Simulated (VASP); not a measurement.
Band-structure run of InSb (part 1 of 2)

InSb (Imm2, 4 atoms in the cell), computed with Kohn-Sham DFT of a periodic cell, LDA, VASP PAW LDA potentials, recommended, no spin polarisation (VASP 6.6.1).

The structure was built on a prototype by a generator; it need not be a known phase.

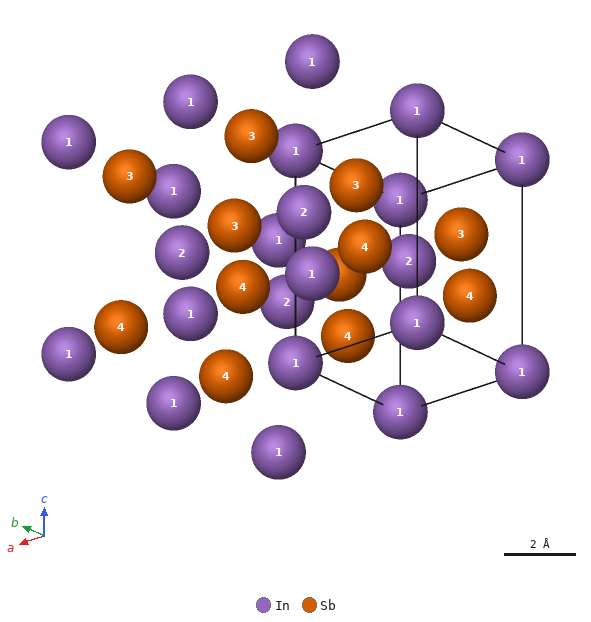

The input geometry (spheres-only view of the cell of the calculation, set on other vectors, repeated 2 × 2 × 1, seen at an oblique angle; atoms are numbered from 1 in the order of the input).

Summary:

| quantity | value |
| --- | --- |
| outcome | converged |
| space group (tolerance 0.01 Å) | Imm2 (44) |
| electrons treated | 36 |
| free energy | −16.0633 eV |
| Fermi energy of the self-consistent step | 4.871 eV |
| gap on the k-point mesh | 0.18 eV |
| gap on the band path | 0.01 eV |
| pressure | −2.32 GPa |
| largest force (length of the vector) | 0.002 eV/Å |
| hardware | 1 thread of Intel Xeon @ 2.90GHz (Ice Lake), 64 GiB of memory available, shared host |
| wall time | 40 s |
| peak memory | 0.14 GiB |

INCAR:
```
SYSTEM = InSb
PREC     = Accurate       ! precision mode
ENCUT    = 220            ! plane-wave cutoff, eV
EDIFF    = 1E-6           ! SCF threshold, eV
ISMEAR   = 0              ! smearing method
SIGMA    = 0.02           ! smearing width, eV
LREAL    = .False.        ! projectors in reciprocal space
LASPH    = .True.         ! aspherical terms in the spheres
NELM     = 60             ! most SCF steps
ALGO     = Fast           ! electronic algorithm
ISIF     = 2              ! what is computed and relaxed
LWAVE    = .False.        ! write WAVECAR
LCHARG   = .False.        ! write CHGCAR
GGA      = CA             ! functional
```

KPOINTS:
```
regular mesh
0
Gamma
  3 2 3
  0 0 0
```

KPOINTS_OPT:
```
path GXSYGZURTZ,YT,UX,SR
10
line-mode
reciprocal
 0.0000000000  0.0000000000  0.0000000000  G
-0.5000000000  0.0000000000  0.0000000000  X

-0.5000000000  0.0000000000  0.0000000000  X
-0.5000000000  0.0000000000 -0.5000000000  S

-0.5000000000  0.0000000000 -0.5000000000  S
 0.0000000000  0.0000000000 -0.5000000000  Y

 0.0000000000  0.0000000000 -0.5000000000  Y
 0.0000000000  0.0000000000  0.0000000000  G

 0.0000000000  0.0000000000  0.0000000000  G
 0.0000000000 -0.5000000000  0.0000000000  Z

 0.0000000000 -0.5000000000  0.0000000000  Z
-0.5000000000 -0.5000000000  0.0000000000  U

-0.5000000000 -0.5000000000  0.0000000000  U
-0.5000000000 -0.5000000000 -0.5000000000  R

-0.5000000000 -0.5000000000 -0.5000000000  R
 0.0000000000 -0.5000000000 -0.5000000000  T

 0.0000000000 -0.5000000000 -0.5000000000  T
 0.0000000000 -0.5000000000  0.0000000000  Z

 0.0000000000  0.0000000000 -0.5000000000  Y
 0.0000000000 -0.5000000000 -0.5000000000  T

-0.5000000000 -0.5000000000  0.0000000000  U
-0.5000000000  0.0000000000  0.0000000000  X

-0.5000000000  0.0000000000 -0.5000000000  S
-0.5000000000 -0.5000000000 -0.5000000000  R
```

POSCAR:
```
InSb                                    
1.0
    4.6305662060      0.0000000000      0.0000000000
    0.0000000000      6.5486095300      0.0000000000
    0.0000000000      0.0000000000      4.5199819170
  In              Sb            
     2     2
Direct
     0.0000000000000000    0.9965441702863843    0.0000000000000000
     0.5000000000000000    0.4965441702863843    0.5000000000000000
     0.0000000000000000    0.2534558297136157    0.5000000000000000
     0.5000000000000000    0.7534558297136158    0.0000000000000000
```

Launched with:
```bash
cat potpaw_LDA.64/In_d/POTCAR potpaw_LDA.64/Sb/POTCAR > POTCAR
mpirun -np 1 vasp_std > vasp.out
```

OSZICAR:
```
N       E                     dE             d eps       ncg     rms          rms(c)
DAV:   1     0.190354495860E+03    0.19035E+03   -0.10363E+04   368   0.835E+02
DAV:   2    -0.484799181194E+01   -0.19520E+03   -0.19230E+03   400   0.280E+02
DAV:   3    -0.161710186325E+02   -0.11323E+02   -0.11293E+02   424   0.825E+01
DAV:   4    -0.163871401107E+02   -0.21612E+00   -0.21602E+00   436   0.131E+01
DAV:   5    -0.163932528434E+02   -0.61127E-02   -0.61124E-02   474   0.173E+00    0.616E+00
RMM:   6    -0.161276959545E+02    0.26556E+00   -0.40061E-01   365   0.498E+00    0.342E+00
RMM:   7    -0.160680179722E+02    0.59678E-01   -0.32174E-01   358   0.288E+00    0.634E-01
RMM:   8    -0.160626226374E+02    0.53953E-02   -0.39549E-02   388   0.209E+00    0.283E-01
RMM:   9    -0.160631130801E+02   -0.49044E-03   -0.86307E-03   437   0.719E-01    0.223E-01
RMM:  10    -0.160632876597E+02   -0.17458E-03   -0.18404E-03   436   0.437E-01    0.116E-01
[... 115 further cycles ...]
DAV:   7    -0.151684588930E+04   -0.16618E-04      488
DAV:   8    -0.151684588946E+04   -0.16253E-06      248
       N       E                     dE             ncg
DAV:   1     0.762626634051E+02   -0.58487E+04      368
DAV:   2    -0.147892435798E+04   -0.15552E+04      400
DAV:   3    -0.156347080888E+04   -0.84546E+02      382
DAV:   4    -0.156509563787E+04   -0.16248E+01      444
DAV:   5    -0.156512196943E+04   -0.26332E-01      454
DAV:   6    -0.156512241277E+04   -0.44334E-03      444
DAV:   7    -0.156512242141E+04   -0.86400E-05      448
DAV:   8    -0.156512242151E+04   -0.99048E-07      212
```

Parts of OUTCAR:
```
SYSTEM = InSb
   PREC = Accurate
   ENCUT = 220
   EDIFF = 1E-6
   ISMEAR = 0
   LREAL = .False.
   LASPH = .True.
   NELM = 60
   ISIF = 2
   GGA = CA

 ion  position               nearest neighbor table
   1  0.000  0.997  0.000-   4 2.81   4 2.81   3 2.82   3 2.82
   2  0.500  0.497  0.500-   3 2.81   3 2.81   4 2.82   4 2.82
   3  0.000  0.253  0.500-   2 2.81   2 2.81   1 2.82   1 2.82
   4  0.500  0.753  0.000-   1 2.81   1 2.81   2 2.82   2 2.82

  LATTYP: Found a simple orthorhombic cell.
 ALAT       =     4.5199819170
 B/A-ratio  =     1.0244656485
 C/A-ratio  =     1.4488132144

  Lattice vectors:

 A1 = (   0.0000000000,   0.0000000000,   4.5199819170)
 A2 = (   4.6305662060,   0.0000000000,   0.0000000000)
 A3 = (   0.0000000000,   6.5486095300,   0.0000000000)

Analysis of symmetry for initial positions (statically):
=====================================================================
 Subroutine PRICEL returns following result:

  LATTYP: Found a body centered orthorhombic cell.
 ALAT       =     4.5199819170
 B/A-ratio  =     1.0244656485
 C/A-ratio  =     1.4488132144

  Lattice vectors:

 A1 = (  -2.3152831030,  -3.2743047650,  -2.2599909585)
 A2 = (   2.3152831030,  -3.2743047650,   2.2599909585)
 A3 = (  -2.3152831030,   3.2743047650,   2.2599909585)

   2 primitive cells build up your supercell.

 Routine SETGRP: Setting up the symmetry group for a
 simple orthorhombic supercell.

 Subroutine GETGRP returns: Found  4 space group operations
 (whereof  4 operations were pure point group operations)
 out of a pool of  8 trial point group operations.

The static configuration has the point symmetry C_2v.

Analysis of symmetry for dynamics (positions and initial velocities):
=====================================================================
 Subroutine PRICEL returns following result:

  LATTYP: Found a body centered orthorhombic cell.
 ALAT       =     4.5199819170
 B/A-ratio  =     1.0244656485
 C/A-ratio  =     1.4488132144

  Lattice vectors:

 A1 = (  -2.3152831030,  -3.2743047650,  -2.2599909585)
 A2 = (   2.3152831030,  -3.2743047650,   2.2599909585)
 A3 = (  -2.3152831030,   3.2743047650,   2.2599909585)

   2 primitive cells build up your supercell.

 Routine SETGRP: Setting up the symmetry group for a
 simple orthorhombic supercell.

 Subroutine GETGRP returns: Found  4 space group operations
 (whereof  4 operations were pure point group operations)
 out of a pool of  8 trial point group operations.

The dynamic configuration has the point symmetry C_2v.

 Subroutine INISYM returns: Found  4 space group operations
 (whereof  4 operations are pure point group operations),
 and found     2 'primitive' translations

----------------------------------------------------------------------------------------

                                     Primitive cell

  volume of cell :      68.5314

  direct lattice vectors                    reciprocal lattice vectors
    -2.315283103 -3.274304765 -2.259990958    -0.215956312 -0.152704173  0.000000000
     2.315283103 -3.274304765  2.259990958     0.000000000 -0.152704173  0.221239823
    -2.315283103  3.274304765  2.259990958    -0.215956312  0.000000000  0.221239823

  length of vectors
     4.603169199  4.603169199  4.603169199     0.264491385  0.268822662  0.309166926

  position of ions in fractional coordinates (direct lattice)
     0.003455830  0.003455830  0.000000000
     0.746544170  0.246544170  0.500000000

  ion indices of the primitive-cell ions
   primitive index   ion index
                 1           1
                 2           4

----------------------------------------------------------------------------------------

 KPOINTS: regular mesh

Automatic generation of k-mesh.
 Grid dimensions read from file:
 generate k-points for:    3    2    3

 Generating k-lattice:

  Cartesian coordinates                     Fractional coordinates (reciprocal lattice)
     0.071985437  0.000000000  0.000000000     0.333333333  0.000000000  0.000000000
     0.000000000  0.076352086  0.000000000     0.000000000  0.500000000  0.000000000
     0.000000000  0.000000000  0.073746608     0.000000000  0.000000000  0.333333333

  Length of vectors
     0.071985437  0.076352086  0.073746608

  Shift w.r.t. Gamma in fractional coordinates (k-lattice)
     0.000000000  0.000000000  0.000000000

 Subroutine IBZKPT returns following result:
 ===========================================

 Found      8 irreducible k-points:

 Following reciprocal coordinates:
            Coordinates               Weight
  0.000000  0.000000  0.000000      1.000000
  0.333333  0.000000  0.000000      2.000000
  0.000000  0.500000  0.000000      1.000000
  0.333333  0.500000  0.000000      2.000000
  0.000000  0.000000  0.333333      2.000000
  0.333333  0.000000  0.333333      4.000000
  0.000000  0.500000  0.333333      2.000000
  0.333333  0.500000  0.333333      4.000000
```

(Continued in part 2 of 2.)

A second look at the settings:

There is a fault in the input of the VASP run above. ENCUT = 220 eV lies below the default cutoff (ENMAX) of the In_d potential. An incomplete basis shows most in the stress, where it acts as a false pressure (Pulay stress), and so also in a relaxed cell. The usual choice for stresses is about 1.3 times the largest ENMAX.

So the calculation was run again with this line in the INCAR, all else as before:

```
ENCUT = 320
```

|  | first run | second run |
| --- | --- | --- |
| pressure (GPa) | -2.32 | -0.34 |
| gap on the k mesh (eV) | 0.18 | 0.18 |

With the change the pressure rises by 1.98 GPa. As far as this setting goes, the second run's values are the better ones. The other settings and the input cell are as before, and weren't tested.

Both runs used VASP 6.6.1, the later one in a build with local bug fixes that don't change this comparison. The second took 36 s on one core of an Intel Xeon 6975P-C, on a shared host.
